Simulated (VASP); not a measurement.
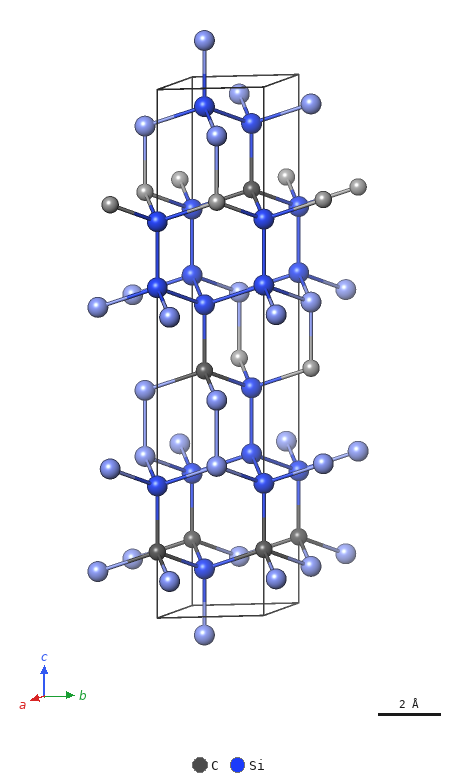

Fig. 1: The structure as given in the input (ball-and-stick view of the cell 3 times as large as that of the calculation, set on its symmetry axes, seen slightly off an axis; neighbours outside the cell are drawn fainter).

# Geometry relaxation of Si3C (part 1 of 3)

The run: geometry relaxation of Si3C (4 atoms in the cell). Method and program: Kohn-Sham DFT of a periodic cell, PBEsol, VASP PAW PBE potentials, recommended, no spin polarisation (VASP 6.6.1).

INCAR
```
ALGO = Normal
EDIFF = 1E-7
EDIFFG = -0.005
ENCUT = 200
GGA = PS
IBRION = 2
ISIF = 3
ISMEAR = 0
LASPH = True
LCHARG = False
LREAL = False
LWAVE = False
NELM = 80
NSW = 40
PREC = Accurate
SIGMA = 0.02
```

KPOINTS
```
k-points
0
Gamma
  8 8 8
```

POSCAR
```
Si3C
1.0
    0.0000000000     -2.4872308900     -2.4872308900
   -2.4872308900      0.0000000000     -2.4872308900
    2.4872308900      2.4872308900     -4.9744617800
C Si
1 3
Direct
    0.8750000000      0.8750000000      0.3750000000
    0.3750000000      0.3750000000      0.8750000000
    0.7500000000      0.7500000000      0.7500000000
    0.2500000000      0.2500000000      0.2500000000
```

Hardware: 1 thread of Intel Xeon @ 2.90GHz (Ice Lake), 64 GiB of memory available, shared host.

Launched with:
```bash
mpirun -np 1 vasp_std > vasp.out
```

OSZICAR
```
N       E                     dE             d eps       ncg     rms          rms(c)
DAV:   1     0.898993963670E+01    0.89899E+01   -0.36981E+03  1576   0.521E+02
DAV:   2    -0.242260821070E+02   -0.33216E+02   -0.30696E+02  2208   0.112E+02
DAV:   3    -0.255459544401E+02   -0.13199E+01   -0.13054E+01  2020   0.219E+01
DAV:   4    -0.255635010700E+02   -0.17547E-01   -0.17536E-01  1896   0.280E+00
DAV:   5    -0.255639117200E+02   -0.41065E-03   -0.41048E-03  2056   0.367E-01    0.102E+01
DAV:   6    -0.248574578196E+02    0.70645E+00   -0.11603E+00  1888   0.591E+00    0.613E+00
DAV:   7    -0.246700595034E+02    0.18740E+00   -0.30812E-01  2016   0.406E+00    0.180E+00
DAV:   8    -0.246639916856E+02    0.60678E-02   -0.62295E-02  1968   0.171E+00    0.536E-01
DAV:   9    -0.246630380510E+02    0.95363E-03   -0.29822E-03  1932   0.456E-01    0.280E-01
DAV:  10    -0.246629600206E+02    0.78030E-04   -0.15883E-03  1980   0.297E-01    0.673E-02
DAV:  11    -0.246629907901E+02   -0.30770E-04   -0.23643E-04  1832   0.118E-01    0.280E-02
DAV:  12    -0.246629994676E+02   -0.86775E-05   -0.21093E-05  1984   0.354E-02    0.962E-03
DAV:  13    -0.246629998018E+02   -0.33417E-06   -0.30386E-06  1992   0.117E-02    0.259E-03
DAV:  14    -0.246629998283E+02   -0.26524E-07   -0.27764E-07  1772   0.411E-03
   1 F= -.24663000E+02 E0= -.24662958E+02  d E =-.246630E+02
       N       E                     dE             d eps       ncg     rms          rms(c)
DAV:   1    -0.258279549224E+02   -0.11650E+01   -0.24327E+01  1576   0.352E+01    0.278E+00
DAV:   2    -0.258830236040E+02   -0.55069E-01   -0.17014E+00  2040   0.987E+00    0.126E+00
DAV:   3    -0.258533523470E+02    0.29671E-01   -0.91812E-02  1712   0.202E+00    0.628E-01
DAV:   4    -0.258478732784E+02    0.54791E-02   -0.12899E-02  2016   0.798E-01    0.397E-01
DAV:   5    -0.258468552109E+02    0.10181E-02   -0.31303E-03  1980   0.387E-01    0.169E-01
DAV:   6    -0.258468809581E+02   -0.25747E-04   -0.33011E-04  1848   0.134E-01    0.638E-02
DAV:   7    -0.258468849301E+02   -0.39720E-05   -0.33809E-05  1972   0.420E-02    0.995E-03
DAV:   8    -0.258468839026E+02    0.10275E-05   -0.35309E-06  1988   0.158E-02    0.604E-03
DAV:   9    -0.258468840500E+02   -0.14737E-06   -0.10974E-06  2004   0.714E-03    0.173E-03
DAV:  10    -0.258468839469E+02    0.10301E-06   -0.12831E-07  1252   0.298E-03    0.519E-04
DAV:  11    -0.258468839399E+02    0.70304E-08   -0.42941E-08  1008   0.158E-03
   2 F= -.25846884E+02 E0= -.25846813E+02  d E =-.118388E+01
       N       E                     dE             d eps       ncg     rms          rms(c)
DAV:   1    -0.258521941974E+02   -0.53103E-02   -0.10401E-01  1572   0.228E+00    0.207E-01
DAV:   2    -0.258518258666E+02    0.36833E-03   -0.62873E-03  1944   0.638E-01    0.779E-02
DAV:   3    -0.258517235506E+02    0.10232E-03   -0.41230E-04  1860   0.149E-01    0.505E-02
DAV:   4    -0.258516876183E+02    0.35932E-04   -0.63974E-05  1980   0.567E-02    0.262E-02
DAV:   5    -0.258516849169E+02    0.27014E-05   -0.10941E-05  1764   0.223E-02    0.121E-02
DAV:   6    -0.258516856100E+02   -0.69308E-06   -0.95430E-07  2012   0.724E-03    0.292E-03
DAV:   7    -0.258516856966E+02   -0.86640E-07   -0.15809E-07  1296   0.329E-03
   3 F= -.25851686E+02 E0= -.25851460E+02  d E =-.118869E+01
       N       E                     dE             d eps       ncg     rms          rms(c)
DAV:   1    -0.260707083075E+02   -0.21902E+00   -0.31057E+00  1720   0.130E+01    0.125E+00
DAV:   2    -0.260462386141E+02    0.24470E-01   -0.13633E-01  1992   0.276E+00    0.614E-01
DAV:   3    -0.260333061451E+02    0.12932E-01   -0.34241E-02  1916   0.131E+00    0.215E-01
DAV:   4    -0.260326555162E+02    0.65063E-03   -0.40183E-03  1908   0.509E-01    0.213E-01
DAV:   5    -0.260324842467E+02    0.17127E-03   -0.61727E-04  2048   0.178E-01    0.124E-01
DAV:   6    -0.260324558193E+02    0.28427E-04   -0.13951E-04  1948   0.915E-02    0.223E-02
DAV:   7    -0.260324559865E+02   -0.16721E-06   -0.22225E-05  1752   0.337E-02    0.972E-03
DAV:   8    -0.260324563240E+02   -0.33750E-06   -0.77253E-07  2088   0.684E-03    0.458E-03
DAV:   9    -0.260324563279E+02   -0.38540E-08   -0.38530E-07  1856   0.515E-03
   4 F= -.26032456E+02 E0= -.26032242E+02  d E =-.180771E+00
       N       E                     dE             d eps       ncg     rms          rms(c)
DAV:   1    -0.260386783567E+02   -0.62220E-02   -0.70176E-01  1728   0.605E+00    0.556E-01
DAV:   2    -0.260354259682E+02    0.32524E-02   -0.31780E-02  2004   0.130E+00    0.276E-01
DAV:   3    -0.260330298896E+02    0.23961E-02   -0.37658E-03  1856   0.439E-01    0.968E-02
DAV:   4    -0.260328930371E+02    0.13685E-03   -0.66657E-04  1944   0.179E-01    0.685E-02
DAV:   5    -0.260328812081E+02    0.11829E-04   -0.68959E-05  1908   0.646E-02    0.331E-02
DAV:   6    -0.260328812016E+02    0.65265E-08   -0.83476E-06  1812   0.215E-02    0.880E-03
DAV:   7    -0.260328815185E+02   -0.31695E-06   -0.68886E-07  1936   0.619E-03    0.250E-03
DAV:   8    -0.260328816492E+02   -0.13069E-06   -0.13523E-07  1124   0.300E-03    0.869E-04
DAV:   9    -0.260328816646E+02   -0.15386E-07   -0.34011E-08   860   0.147E-03
   5 F= -.26032882E+02 E0= -.26032831E+02  d E =-.181196E+00
       N       E                     dE             d eps       ncg     rms          rms(c)
DAV:   1    -0.260442270311E+02   -0.11345E-01   -0.20684E-01  1724   0.326E+00    0.303E-01
DAV:   2    -0.260432509996E+02    0.97603E-03   -0.94848E-03  2016   0.707E-01    0.149E-01
DAV:   3    -0.260425773636E+02    0.67364E-03   -0.10330E-03  1844   0.230E-01    0.518E-02
DAV:   4    -0.260425299985E+02    0.47365E-04   -0.19588E-04  1968   0.971E-02    0.333E-02
DAV:   5    -0.260425260759E+02    0.39227E-05   -0.19109E-05  1912   0.337E-02    0.157E-02
DAV:   6    -0.260425253817E+02    0.69418E-06   -0.20137E-06  1824   0.106E-02    0.421E-03
DAV:   7    -0.260425251614E+02    0.22026E-06   -0.15536E-07  1164   0.300E-03    0.119E-03
DAV:   8    -0.260425250817E+02    0.79714E-07   -0.31222E-08   952   0.153E-03
   6 F= -.26042525E+02 E0= -.26042484E+02  d E =-.190839E+00
       N       E                     dE             d eps       ncg     rms          rms(c)
DAV:   1    -0.262085928296E+02   -0.16607E+00   -0.48030E+00  1732   0.170E+01    0.159E+00
DAV:   2    -0.261529349325E+02    0.55658E-01   -0.21909E-01  1936   0.361E+00    0.778E-01
DAV:   3    -0.261262172401E+02    0.26718E-01   -0.57333E-02  1888   0.172E+00    0.206E-01
DAV:   4    -0.261261346232E+02    0.82617E-04   -0.81588E-03  1932   0.627E-01    0.160E-01
DAV:   5    -0.261260628055E+02    0.71818E-04   -0.16717E-04  1884   0.965E-02    0.887E-02
DAV:   6    -0.261260382780E+02    0.24527E-04   -0.63281E-05  1916   0.557E-02    0.112E-02
DAV:   7    -0.261260384454E+02   -0.16735E-06   -0.68516E-06  1796   0.181E-02    0.608E-03
DAV:   8    -0.261260386197E+02   -0.17430E-06   -0.24899E-07  1824   0.393E-03    0.358E-03
DAV:   9    -0.261260388321E+02   -0.21242E-06   -0.53069E-08   980   0.182E-03    0.414E-04
DAV:  10    -0.261260388277E+02    0.43356E-08   -0.14429E-08   944   0.966E-04
   7 F= -.26126039E+02 E0= -.26125914E+02  d E =-.835137E-01
       N       E                     dE             d eps       ncg     rms          rms(c)
DAV:   1    -0.261260530781E+02   -0.14246E-04   -0.47929E-04  1788   0.168E-01    0.157E-02
DAV:   2    -0.261260475348E+02    0.55434E-05   -0.21311E-05  1916   0.358E-02    0.778E-03
DAV:   3    -0.261260447682E+02    0.27666E-05   -0.57035E-06  1912   0.173E-02    0.206E-03
DAV:   4    -0.261260447602E+02    0.79531E-08   -0.82622E-07  1828   0.630E-03
   8 F= -.26126045E+02 E0= -.26125912E+02  d E =-.835197E-01
       N       E                     dE             d eps       ncg     rms          rms(c)
DAV:   1    -0.261346491832E+02   -0.86044E-02   -0.23012E-01  1560   0.393E+00    0.213E-01
DAV:   2    -0.261344606724E+02    0.18851E-03   -0.44468E-03  2032   0.507E-01    0.791E-02
DAV:   3    -0.261343700578E+02    0.90615E-04   -0.24409E-04  1820   0.115E-01    0.380E-02
DAV:   4    -0.261343519029E+02    0.18155E-04   -0.56361E-05  1988   0.514E-02    0.121E-02
DAV:   5    -0.261343512497E+02    0.65313E-06   -0.55995E-06  1996   0.183E-02    0.411E-03
DAV:   6    -0.261343512355E+02    0.14250E-07   -0.11640E-06  1960   0.787E-03    0.228E-03
DAV:   7    -0.261343512247E+02    0.10828E-07   -0.99210E-08  1056   0.268E-03
   9 F= -.26134351E+02 E0= -.26134232E+02  d E =-.830646E-02
       N       E                     dE             d eps       ncg     rms          rms(c)
DAV:   1    -0.261357029963E+02   -0.13518E-02   -0.61986E-02  1560   0.204E+00    0.118E-01
DAV:   2    -0.261355895797E+02    0.11342E-03   -0.12449E-03  1968   0.279E-01    0.382E-02
DAV:   3    -0.261355718667E+02    0.17713E-04   -0.65756E-05  1916   0.580E-02    0.224E-02
DAV:   4    -0.261355662967E+02    0.55700E-05   -0.14649E-05  2012   0.280E-02    0.638E-03
DAV:   5    -0.261355664341E+02   -0.13744E-06   -0.21933E-06  1808   0.104E-02    0.216E-03
DAV:   6    -0.261355663951E+02    0.39037E-07   -0.10934E-07  1128   0.249E-03
  10 F= -.26135566E+02 E0= -.26135412E+02  d E =-.952163E-02
       N       E                     dE             d eps       ncg     rms          rms(c)
DAV:   1    -0.261374812282E+02   -0.19148E-02   -0.10858E-01  1564   0.271E+00    0.102E-01
DAV:   2    -0.261374384031E+02    0.42825E-04   -0.16624E-03  1996   0.293E-01    0.564E-02
DAV:   3    -0.261373997227E+02    0.38680E-04   -0.93739E-05  1816   0.755E-02    0.259E-02
DAV:   4    -0.261373894206E+02    0.10302E-04   -0.19311E-05  1948   0.297E-02    0.547E-03
DAV:   5    -0.261373887301E+02    0.69053E-06   -0.11276E-06  1904   0.806E-03    0.419E-03
DAV:   6    -0.261373882488E+02    0.48123E-06   -0.13043E-07  1124   0.306E-03    0.734E-04
DAV:   7    -0.261373881978E+02    0.51014E-07   -0.30989E-08   964   0.136E-03
  11 F= -.26137388E+02 E0= -.26137245E+02  d E =-.182180E-02
       N       E                     dE             d eps       ncg     rms          rms(c)
DAV:   1    -0.261373973941E+02   -0.91452E-05   -0.60328E-04  1564   0.202E-01    0.760E-03
DAV:   2    -0.261373970701E+02    0.32392E-06   -0.93499E-06  2000   0.220E-02    0.411E-03
DAV:   3    -0.261373967429E+02    0.32722E-06   -0.51946E-07  1788   0.563E-03    0.189E-03
DAV:   4    -0.261373965761E+02    0.16677E-06   -0.99162E-08  1080   0.225E-03    0.361E-04
DAV:   5    -0.261373965360E+02    0.40176E-07   -0.16229E-08   896   0.948E-04
  12 F= -.26137397E+02 E0= -.26137255E+02  d E =-.183014E-02
       N       E                     dE             d eps       ncg     rms          rms(c)
DAV:   1    -0.261377247046E+02   -0.32813E-03   -0.39521E-03  1692   0.474E-01    0.496E-02
DAV:   2    -0.261376623382E+02    0.62366E-04   -0.19862E-04  1968   0.108E-01    0.247E-02
DAV:   3    -0.261376338611E+02    0.28477E-04   -0.60770E-05  1928   0.560E-02    0.579E-03
DAV:   4    -0.261376337757E+02    0.85387E-07   -0.85332E-06  1952   0.204E-02    0.361E-03
DAV:   5    -0.261376337261E+02    0.49609E-07   -0.21682E-07  1480   0.340E-03
  13 F= -.26137634E+02 E0= -.26137497E+02  d E =-.237190E-03
       N       E                     dE             d eps       ncg     rms          rms(c)
DAV:   1    -0.261376723081E+02   -0.38532E-04   -0.69063E-04  1700   0.198E-01    0.206E-02
DAV:   2    -0.261376615079E+02    0.10800E-04   -0.34945E-05  1968   0.452E-02    0.103E-02
DAV:   3    -0.261376564924E+02    0.50156E-05   -0.10612E-05  1928   0.234E-02    0.244E-03
DAV:   4    -0.261376564801E+02    0.12250E-07   -0.14987E-06  1944   0.853E-03    0.150E-03
DAV:   5    -0.261376564750E+02    0.51446E-08   -0.35608E-08  1028   0.143E-03
  14 F= -.26137656E+02 E0= -.26137523E+02  d E =-.259939E-03
       N       E                     dE             d eps       ncg     rms          rms(c)
DAV:   1    -0.261376974636E+02   -0.40983E-04   -0.48159E-04  1756   0.154E-01    0.157E-02
DAV:   2    -0.261376937186E+02    0.37450E-05   -0.18286E-05  1908   0.316E-02    0.819E-03
DAV:   3    -0.261376916608E+02    0.20578E-05   -0.31806E-06  1868   0.115E-02    0.248E-03
DAV:   4    -0.261376916572E+02    0.35725E-08   -0.23670E-07  1656   0.352E-03
  15 F= -.26137692E+02 E0= -.26137567E+02  d E =-.351823E-04
       N       E                     dE             d eps       ncg     rms          rms(c)
DAV:   1    -0.261376925848E+02   -0.92398E-06   -0.14863E-05  1780   0.271E-02    0.291E-03
DAV:   2    -0.261376925081E+02    0.76677E-07   -0.60274E-07  1928   0.568E-03
  16 F= -.26137693E+02 E0= -.26137569E+02  d E =-.360331E-04
       N       E                     dE             d eps       ncg     rms          rms(c)
DAV:   1    -0.261377028608E+02   -0.10276E-04   -0.40881E-04  1644   0.163E-01    0.112E-02
DAV:   2    -0.261377008599E+02    0.20009E-05   -0.14072E-05  1992   0.289E-02    0.553E-03
DAV:   3    -0.261376996438E+02    0.12161E-05   -0.21774E-06  1844   0.109E-02    0.201E-03
DAV:   4    -0.261376995902E+02    0.53637E-07   -0.43697E-07  1680   0.462E-03
  17 F= -.26137700E+02 E0= -.26137577E+02  d E =-.708209E-05
```

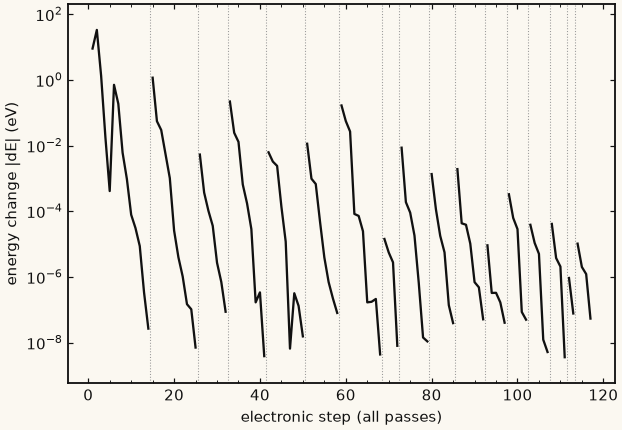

Fig. 2: Convergence of the self-consistent field: energy change |dE| against the electronic step. Each stretch between dotted lines is the SCF of one geometry step of a relaxation. The 17 ionic steps take 2 to 14 electronic steps each. The density is held fixed in the first few steps, and dE rises again when its update begins.

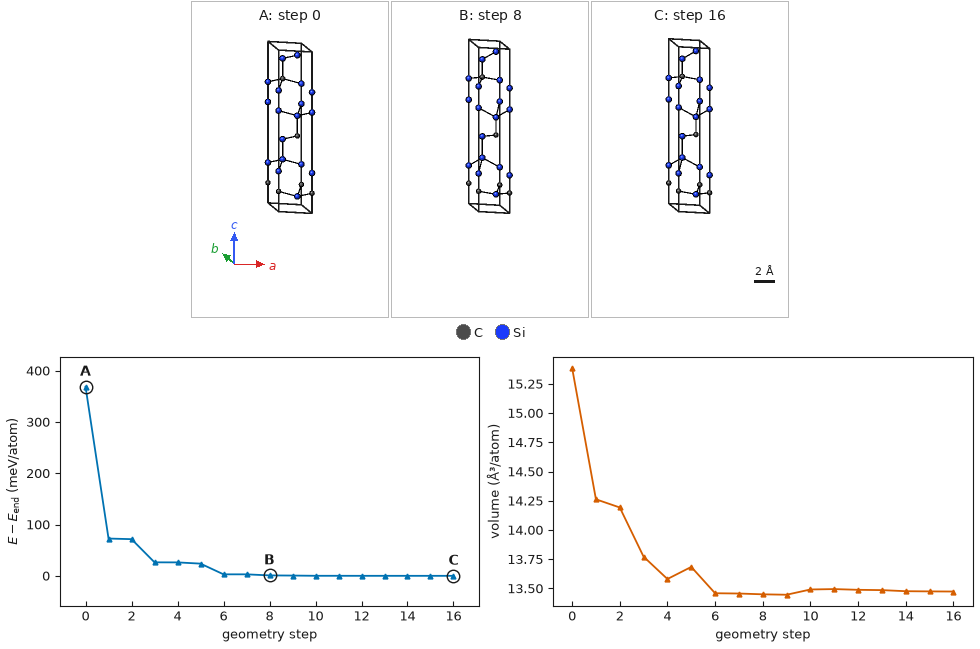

Fig. 3: Frames of the relaxation (ball-and-stick view of the cell 3 times as large as that of the calculation, set on its symmetry axes, seen slightly off an axis) above the curves, on which the letters mark them (steps are counted from 0).

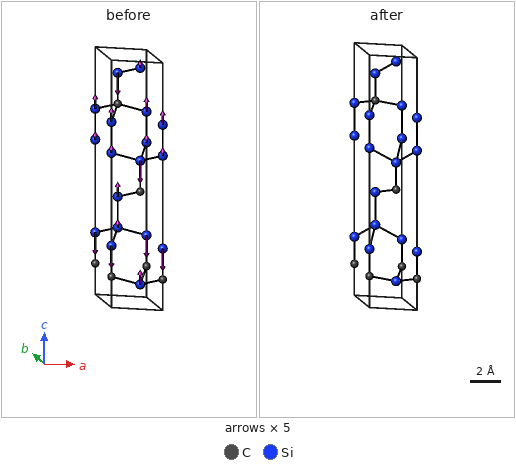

Fig. 4: Before (left) and after (right) the relaxation, at one scale (ball-and-stick view of the cell 3 times as large as that of the calculation, set on its symmetry axes, seen slightly off an axis). The pink arrows give the displacements (without the part carried along by the change of the cell), magnified 5 times. Si3 moves most relative to the cell: 0.32 Å. By element the largest moves are Si 0.32 Å, C 0.01 Å. The volume changes by −12.4 %, with a = b 3.517 → 3.258 Å (−7.4 %), c 17.232 → 17.585 Å (+2.0 %). Among the contacts that change: C1–Si3 2.154 → 1.885 Å, C1–Si4 2.154 → 1.951 Å, Si2–Si4 2.154 → 2.285 Å, Si2–Si3 2.154 → 2.218 Å. Among the angles that change: Si3–Si2–Si3 109.5° → 94.5°, C1–Si3–Si2 109.5° → 122.0°, Si3–Si2–Si4 109.5° → 122.0°. The space group stays R3m (No. 160). After 16 geometry steps the energy has fallen by 369 meV per atom. Largest force component: 2.7 eV/Å at the start, 0.0016 eV/Å at the end. (Atoms are counted from 1 in the order of the input.)

Parts of OUTCAR
```
EDIFF = 1E-7
   EDIFFG = -0.005
   ENCUT = 200
   GGA = PS
   IBRION = 2
   ISIF = 3
   ISMEAR = 0
   LASPH = True
   LREAL = False
   NELM = 80
   NSW = 40
   PREC = Accurate

 ion  position               nearest neighbor table
   1  0.875  0.875  0.375-   3 2.15   4 2.15   4 2.15   4 2.15
   2  0.375  0.375  0.875-   3 2.15   4 2.15   3 2.15   3 2.15
   3  0.750  0.750  0.750-   2 2.15   2 2.15   1 2.15   2 2.15
   4  0.250  0.250  0.250-   1 2.15   1 2.15   1 2.15   2 2.15

  LATTYP: Found a trigonal (rhomboedric) cell.
 ALAT       =     6.0924465530
 COS(alpha) =     0.8333333333

  Lattice vectors:

 A1 = (   2.4872308900,   4.9744617800,  -2.4872308900)
 A2 = (   4.9744617800,   2.4872308900,  -2.4872308900)
 A3 = (   2.4872308900,   2.4872308900,  -4.9744617800)
```

The PBEsol cell relaxation behind this (4 atoms in its input) took 55 s on one MPI rank of Intel Xeon Platinum 8375C (Ice Lake). The machine was shared with other jobs, which can slow a run.

Checking the settings:

There is a fault in the input of the VASP run above. ENCUT = 200 eV lies below the default cutoff (ENMAX) of the C potential. An incomplete basis shows most in the stress, where it acts as a false pressure (Pulay stress), and so also in a relaxed cell. The usual choice for stresses is about 1.3 times the largest ENMAX.

The run was repeated with this line in the INCAR, all else as before:

```
ENCUT = 520
```

|  | first run | second run |
| --- | --- | --- |
| relaxed volume per atom (Å³) | 13.47 | 14.32 |
| relaxed length of the first cell vector (Å) | 3.258 | 3.332 |
| relaxed length of the third cell vector (Å) | 6.156 | 6.262 |

With the change the relaxed volume per atom grows by 0.85 Å³ (6.3 %). As far as this setting goes, the second run's values are the better ones. But the second run ends far from its input cell, whose plane waves it kept, so it should be relaxed again from there. The other settings and the input cell are as before, and weren't tested. The table's cell vectors are those of the input file, which needn't be the axes named or drawn above.

Both runs used VASP 6.6.1, the later one in a build with local bug fixes that don't change this comparison. The second took 208 s on one core of an Intel Xeon 6975P-C, on a shared host.
